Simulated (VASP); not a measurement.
# Band-edge properties of CdTe, part 7 of 7

The runs below take CdTe at its given cell and follow the band edges through several levels. The start is a cell from a database of measured crystal structures.

VASP 6.6.1, plane waves and PAW; the level of theory is named at each step.

So far, least gap on mesh and path (eV): step 3 (bands on a dense mesh) 0.759; step 8 (bands on the mesh of the strain series) 0.759; step 10 (bands of the strained cell, strain hydrostatic -0.5 %) 0.804; step 12 (bands of the strained cell, strain hydrostatic 0.5 %) 0.714; step 16 (bands of the strained cell, strain along x 0.5 %) 0.738.

The database entry behind the starting cell differs from later determinations by our own check (an axis about 1.1 % short against later determinations), so it need not match the best structure at ambient conditions.

## Step 18: Orbitals for bands with HSE06

This step: PBE; plane waves and PAW (Cd, Te) (VASP 6.6.1).

The hybrid starts from PBE orbitals, which saves many expensive cycles.

File INCAR:

```
SYSTEM = CdTe
PREC = Accurate
ENCUT = 400
EDIFF = 1E-05
NELM = 100
ISMEAR = 0
SIGMA = 0.02
LREAL = .FALSE.
ALGO = Normal
GGA = PE
NBANDS = 15
LORBIT = 11
LWAVE = .TRUE.
LCHARG = .FALSE.
KPAR = 4
```

File POSCAR:

```
CdTe
1.0
    0.0000000000      3.2050000000      3.2050000000
    3.2050000000      0.0000000000      3.2050000000
    3.2050000000      3.2050000000      0.0000000000
Cd Te
1 1
Direct
    0.0000000000      0.0000000000      0.0000000000
    0.7500000000      0.7500000000      0.7500000000
```

File KPOINTS:

```
Automatic mesh
0
Gamma
4 4 4
0 0 0
```

PAW data sets: Cd and Te (PBE family, release 64).

Run with:

```
> mpirun -np 4 vasp_std
```

What it wrote:

```text
[banner, memory and clock lines left out]
running    4 mpi-ranks, on    1 nodes
 distrk:  each k-point on    1 cores,    4 groups
 distr:  one band on    1 cores,    1 groups

 POSCAR found type information on POSCAR CdTe
 POSCAR found :  2 types and       2 ions
 LDA part: xc-table for (Slater+PW92), standard interpolation
 POSCAR, INCAR and KPOINTS ok, starting setup
 FFT: planning ... GRIDC
 FFT: planning ... GRID_SOFT
 FFT: planning ... GRID
 WAVECAR not read
 entering main loop
       N       E                     dE             d eps       ncg     rms          rms(c)
DAV:   1     0.842994915216E+02    0.84299E+02   -0.74755E+03   264   0.859E+02
DAV:   2    -0.199522268355E+01   -0.86295E+02   -0.83410E+02   282   0.227E+02
DAV:   3    -0.487493920397E+01   -0.28797E+01   -0.28742E+01   303   0.436E+01
DAV:   4    -0.490225950526E+01   -0.27320E-01   -0.27318E-01   346   0.352E+00
DAV:   5    -0.490231503487E+01   -0.55530E-04   -0.55529E-04   310   0.154E-01    0.601E+00
DAV:   6    -0.467499196743E+01    0.22732E+00   -0.40338E-01   261   0.808E+00    0.486E+00
DAV:   7    -0.465681012603E+01    0.18182E-01   -0.12744E-01   268   0.241E+00    0.182E+00
DAV:   8    -0.465780986699E+01   -0.99974E-03   -0.12324E-02   261   0.133E+00    0.541E-01
DAV:   9    -0.465819981245E+01   -0.38995E-03   -0.96296E-04   268   0.335E-01    0.134E-01
DAV:  10    -0.465828466275E+01   -0.84850E-04   -0.12902E-04   296   0.104E-01    0.560E-02
DAV:  11    -0.465833162201E+01   -0.46959E-04   -0.84608E-05   254   0.628E-02    0.332E-02
DAV:  12    -0.465833048861E+01    0.11334E-05   -0.31982E-06   197   0.172E-02
   1 F= -.46583305E+01 E0= -.46583305E+01  d E =-.741826E-17
 writing wavefunctions
```

Run time: 2.6 s. Hardware: 4 MPI ranks of Intel Xeon Platinum 8488C (Sapphire Rapids), shared host; peak memory 0.62 GiB.

From OUTCAR (step 18):

```text
   k-points           NKPTS =      8   k-points in BZ     NKDIM =      8   number of bands    NBANDS=     15

   NELECT =      18.0000    total number of electrons

 E-fermi :   2.7952

 k-point     1 :       0.0000    0.0000    0.0000
  band No.  band energies     occupation
    ...
      5      -5.4699      2.00000
      6      -5.4699      2.00000
      7       2.6823      2.00000
      8       2.6823      2.00000
      9       2.6823      2.00000
     10       3.5421      0.00000
     11       7.2389      0.00000
     12       7.2389      0.00000
     13       7.2389      0.00000
     14      10.1804      0.00000
    ...

  Total        1.7853608      1.7853608      1.7853608      0.0000000      0.0000000      0.0000000
  in kB       43.4432670     43.4432670     43.4432670      0.0000000      0.0000000      0.0000000
  external PRESSURE =      43.4432670 kB  Pullay stress =       0.0000000 kB

  FREE ENERGIE OF THE ION-ELECTRON SYSTEM (eV)
  ---------------------------------------------------
  free  energy   TOTEN  =        -4.6583304886 eV

  energy  without entropy=       -4.6583304886  energy(sigma->0) =       -4.65833049

[... 7 parts as in an earlier step ...]

[... 10 further parts left out ...]
```

A gap read on the k-mesh alone can miss the band edges.

Numbers from this step:

```
SCF cycles                     : 12
bands                          : 15
irreducible k-points           : 8
symmetry operations            : 24
free energy (TOTEN)            : -4.658 eV
Fermi energy                   : 2.795 eV
pressure                       : 4.344 GPa
gap on the k-mesh              : 0.8598 eV
least direct gap on the k-mesh : 0.8598 eV
```

At this level the gap is 0.86 eV on the k-mesh of the self-consistent run, which can miss the band edges.

## Step 19: Bands with HSE06

This step: HSE06; plane waves and PAW (Cd, Te) (VASP 6.6.1).

A quarter of screened exact exchange corrects much of the semilocal gap error; its cost forces a coarser mesh.

File INCAR:

```
SYSTEM = CdTe
PREC = Accurate
ENCUT = 400
EDIFF = 1E-06
NELM = 100
ISMEAR = 0
SIGMA = 0.02
LREAL = .FALSE.
ALGO = Normal
LHFCALC = .TRUE.
AEXX = 0.25
GGA = PE
HFSCREEN = 0.2
LASPH = .TRUE.
NBANDS = 15
PRECFOCK = Fast
LORBIT = 11
LWAVE = .FALSE.
LCHARG = .FALSE.
KPAR = 4
ISIF = 2
```

POSCAR is that of step 18.

KPOINTS is that of step 18.

File KPOINTS_OPT:

```
Line mode
8
Line-mode
Reciprocal
  0.00000000   0.00000000   0.00000000 GAMMA
  0.50000000   0.00000000   0.50000000 X

  0.50000000   0.00000000   0.50000000 X
  0.50000000   0.25000000   0.75000000 W

  0.50000000   0.25000000   0.75000000 W
  0.37500000   0.37500000   0.75000000 K

  0.37500000   0.37500000   0.75000000 K
  0.00000000   0.00000000   0.00000000 GAMMA

  0.00000000   0.00000000   0.00000000 GAMMA
  0.50000000   0.50000000   0.50000000 L

  0.50000000   0.50000000   0.50000000 L
  0.62500000   0.25000000   0.62500000 U

  0.62500000   0.25000000   0.62500000 U
  0.50000000   0.25000000   0.75000000 W

  0.50000000   0.25000000   0.75000000 W
  0.50000000   0.50000000   0.50000000 L

  0.50000000   0.50000000   0.50000000 L
  0.37500000   0.37500000   0.75000000 K

  0.62500000   0.25000000   0.62500000 U
  0.50000000   0.00000000   0.50000000 X
```

The WAVECAR or CHGCAR of an earlier step is read.

Run with:

```
> mpirun -np 4 vasp_std
```

What it wrote:

```text
[banner, memory and clock lines left out]
running    4 mpi-ranks, on    1 nodes
 distrk:  each k-point on    1 cores,    4 groups
 distr:  one band on    1 cores,    1 groups

 POSCAR found type information on POSCAR CdTe
 POSCAR found :  2 types and       2 ions
 LDA part: xc-table for (Slater+PW92), standard interpolation
 found WAVECAR, reading the header
 POSCAR, INCAR and KPOINTS ok, starting setup
 FFT: planning ... GRIDC
 FFT: planning ... GRID_SOFT
 FFT: planning ... GRID
 reading WAVECAR
 the WAVECAR file was read successfully
 initial charge from wavefunction
 entering main loop
       N       E                     dE             d eps       ncg     rms          rms(c)
DAV:   1    -0.595094165338E+01   -0.59509E+01   -0.11492E+00   240   0.823E+00    0.964E+00
DAV:   2    -0.595737664491E+01   -0.64350E-02   -0.51619E-02   275   0.265E+00    0.629E+00
DAV:   3    -0.595661220454E+01    0.76444E-03   -0.37263E-03   339   0.715E-01    0.386E+00
DAV:   4    -0.595638524112E+01    0.22696E-03   -0.29129E-04   275   0.168E-01    0.230E+00
DAV:   5    -0.595631798720E+01    0.67254E-04   -0.60147E-05   268   0.613E-02    0.138E+00
DAV:   6    -0.595630366928E+01    0.14318E-04   -0.16646E-05   268   0.317E-02    0.827E-01
DAV:   7    -0.595630117628E+01    0.24930E-05   -0.25275E-06   221   0.142E-02    0.496E-01
DAV:   8    -0.595630107152E+01    0.10476E-06   -0.71264E-07   190   0.796E-03
   1 F= -.59563011E+01 E0= -.59563011E+01  d E =-.165714E-29
 Start KPOINTS_OPT (optional k-point list driver)
k-point batch [1-8\80]
       N       E                     dE             ncg
DAV:   1     0.262212712407E+03   -0.17282E+04      248
DAV:   2    -0.676197470006E+03   -0.93841E+03      282
DAV:   3    -0.721321332513E+03   -0.45124E+02      289
DAV:   4    -0.721994461245E+03   -0.67313E+00      374
DAV:   5    -0.721998739359E+03   -0.42781E-02      296
DAV:   6    -0.721998772062E+03   -0.32703E-04      346
DAV:   7    -0.721998772491E+03   -0.42882E-06      218
[...]
k-point batch [73-80\80]
       N       E                     dE             ncg
DAV:   1     0.129611814334E+03   -0.38409E+04      248
DAV:   2    -0.737442889489E+03   -0.86705E+03      282
DAV:   3    -0.774447408148E+03   -0.37005E+02      296
DAV:   4    -0.775021922808E+03   -0.57451E+00      367
DAV:   5    -0.775025606559E+03   -0.36838E-02      289
DAV:   6    -0.775025627597E+03   -0.21038E-04      360
DAV:   7    -0.775025627877E+03   -0.27990E-06      225
```

Wall time 4.2 min (4 MPI ranks); peak memory 1.1 GiB; 17 min of CPU time.

Parts of OUTCAR (step 19):

```text
   k-points           NKPTS =      8   k-points in BZ     NKDIM =     64   number of bands    NBANDS=     15

   NELECT =      18.0000    total number of electrons

  exchange ACFDT corr.  =         0.00000000  see jH, gK, PRB 81, 115126

 E-fermi :   2.3000

 k-point     1 :       0.0000    0.0000    0.0000
  band No.  band energies     occupation
    ...
      5      -7.2786      2.00000
      6      -7.2785      2.00000
      7       2.1438      2.00000
      8       2.1438      2.00000
      9       2.1438      2.00000
     10       3.8343      0.00000
     11       7.6098      0.00000
     12       7.6098      0.00000
     13       7.6098      0.00000
     14      10.7373      0.00000
    ...

  Total        1.2995309      1.2995309      1.2995309     -0.0000000      0.0000000     -0.0000000
  in kB       31.6215461     31.6215461     31.6215461     -0.0000000      0.0000000     -0.0000000
  external PRESSURE =      31.6215461 kB  Pullay stress =       0.0000000 kB

 POSITION                                       TOTAL-FORCE (eV/Angst)
 -----------------------------------------------------------------------------------
      0.00000      0.00000      0.00000        -0.000000     -0.000000     -0.000000
      4.80750      4.80750      4.80750         0.000000      0.000000      0.000000
 -----------------------------------------------------------------------------------
    total drift:                                0.000008      0.000015     -0.000004

  FREE ENERGIE OF THE ION-ELECTRON SYSTEM (eV)
  ---------------------------------------------------
  free  energy   TOTEN  =        -5.9563010715 eV

  energy  without entropy=       -5.9563010715  energy(sigma->0) =       -5.95630107

[... 7 parts as in an earlier step ...]

[... 9 further parts left out ...]
```

The k-mesh is coarse for exact exchange; levels may shift by about 0.1 eV on a finer one.

Numbers from this step:

```yaml
scf_cycles: 8
free_energy_toten: -5.956 eV
fermi_energy: 2.3 eV
pressure: 3.162 GPa
least_gap_on_mesh_and_path: 1.690 eV
least_direct_gap_on_mesh_and_path: 1.690 eV
```

Electronic bands along the path, in eV, zero at the valence-band top; v1 is the highest filled band, c1 the lowest empty one:

```tsv
point	v4	v3	v2	v1	c1	c2	c3	c4
Γ	-9.42	0.00	0.00	0.00	1.69	5.47	5.47	5.47
X	-8.74	-4.79	-2.13	-2.13	3.21	3.48	10.22	10.58
W	-8.65	-4.62	-2.65	-2.49	5.42	5.45	6.54	7.14
K	-8.70	-4.65	-2.91	-1.76	3.65	5.48	8.43	8.62
Γ	-9.42	0.00	0.00	0.00	1.69	5.47	5.47	5.47
L	-8.94	-4.95	-0.88	-0.88	2.68	6.06	6.06	8.02
U	-8.70	-4.65	-2.91	-1.76	3.65	5.48	8.43	8.62
W	-8.65	-4.62	-2.65	-2.49	5.42	5.45	6.54	7.14
L	-8.94	-4.95	-0.88	-0.88	2.68	6.06	6.06	8.02
K	-8.70	-4.65	-2.91	-1.76	3.65	5.48	8.43	8.62
jump to U	-8.70	-4.65	-2.91	-1.76	3.65	5.48	8.43	8.62
X	-8.74	-4.79	-2.13	-2.13	3.21	3.48	10.22	10.58
```

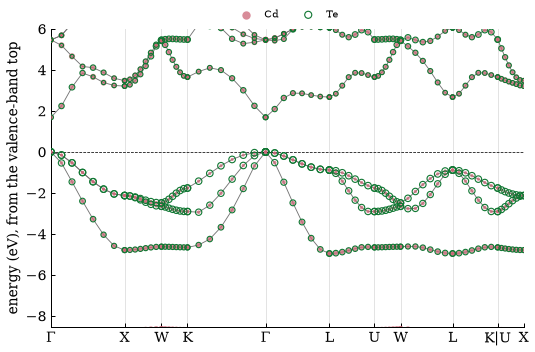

Electronic bands along the path; dots are coloured as in the legend, and their area grows with the weight.

## Step 20: What came out

| Quantity | Value |
| --- | --- |
| gap, PBEsol | 0.759 eV |
| gap with spin-orbit coupling | 0.488 eV |
| gap, HSE06 without spin-orbit coupling | 1.69 eV |
| electron masses, over edge bands and x, y, z, with spin-orbit coupling | 0.054 to 0.054 electron masses |
| hole masses, over edge bands and x, y, z, with spin-orbit coupling | 0.062 to 0.42 electron masses |
| mean electronic dielectric constant | 9.70 |

**Reading.** In this F-43m structure, which need not be the stable phase, the PBEsol gap is 0.76 eV and direct. Spin-orbit coupling changes the gap by -0.27 eV. HSE06, on a coarser mesh, gives 1.69 eV, 0.93 eV more. The two step lengths give masses within 13 % of each other; the spread may come from bands that bend away from a parabola or from noise in the tiny energy differences of the short step. The strain series leaves spin-orbit coupling out, which changes how the degenerate top splits under uniaxial strain, so those slopes would differ with it. Stretching all axes by 0.5 % moves the gap by -45 meV. Where a small direct gap sets a mass, a semilocal functional that makes the gap too small makes the mass too light; phonons, excitons and temperature are left out.

## Going back: too coarse a k mesh for the dielectric tensor

The input and log of the run discussed here aren't shown above.

The dielectric tensor of the phonon run of CdTe at PBEsol comes from a 10×10×10 mesh. It converges far more slowly with the k mesh than the energy does, because the transitions with the least energy weigh most and often lie in a small part of the zone. VASP doesn't warn of that, so only denser meshes can show it.

The rerun has a denser mesh (without the modes, to save time). Changes to INCAR:

```diff
-KPAR = 4
+KPAR = 8
-IBRION = 8
```

KPOINTS:

```
Automatic mesh
0
Gamma
30 30 30
0 0 0
```

KPAR shares the k points among the ranks. The runs of the test:

| run | k mesh | ε∞ xx | wall time |
| --- | --- | --- | --- |
| first run | 10×10×10 | 9.703 | 2.6 min |
| the same again | 10×10×10 | 9.703 | 1.9 min |
| test | 15×15×15 | 8.981 | 2.7 min |
| test | 20×20×20 | 8.859 | 5.6 min |
| rerun | 30×30×30 | 8.823 | 16 min |

The last two rows agree within 0.036 in ε∞, so these results are converged in this setting to about that. The first run was on 4 MPI ranks of Intel Xeon Platinum 8488C (Sapphire Rapids), shared host. The new runs used another build of VASP 6.6.1, on 8 MPI ranks of AMD EPYC (Zen 4) in a virtual machine, shared host.

ε∞ xx goes from 9.703 to 8.823 (-9.1 %). The new values replace the first ones. The other numbers above are still those of the first settings.

[Lines on the potential files, build, host, timing and source positions are cut from VASP's logs without a mark.]

[Logs are printed without paths, hosts, clocks, repeated set-up lines and the standing remarks that a program may print on its own settings, such as how far it seeks lower states.]

[Hosts, paths, dates, database ids (printed as entryN), source tags and the programs' standing remarks are cut or masked in the printed files.]

[In band tables of VASP the shares of atoms and orbitals are scaled to a sum of 1 inside the atoms' spheres.]
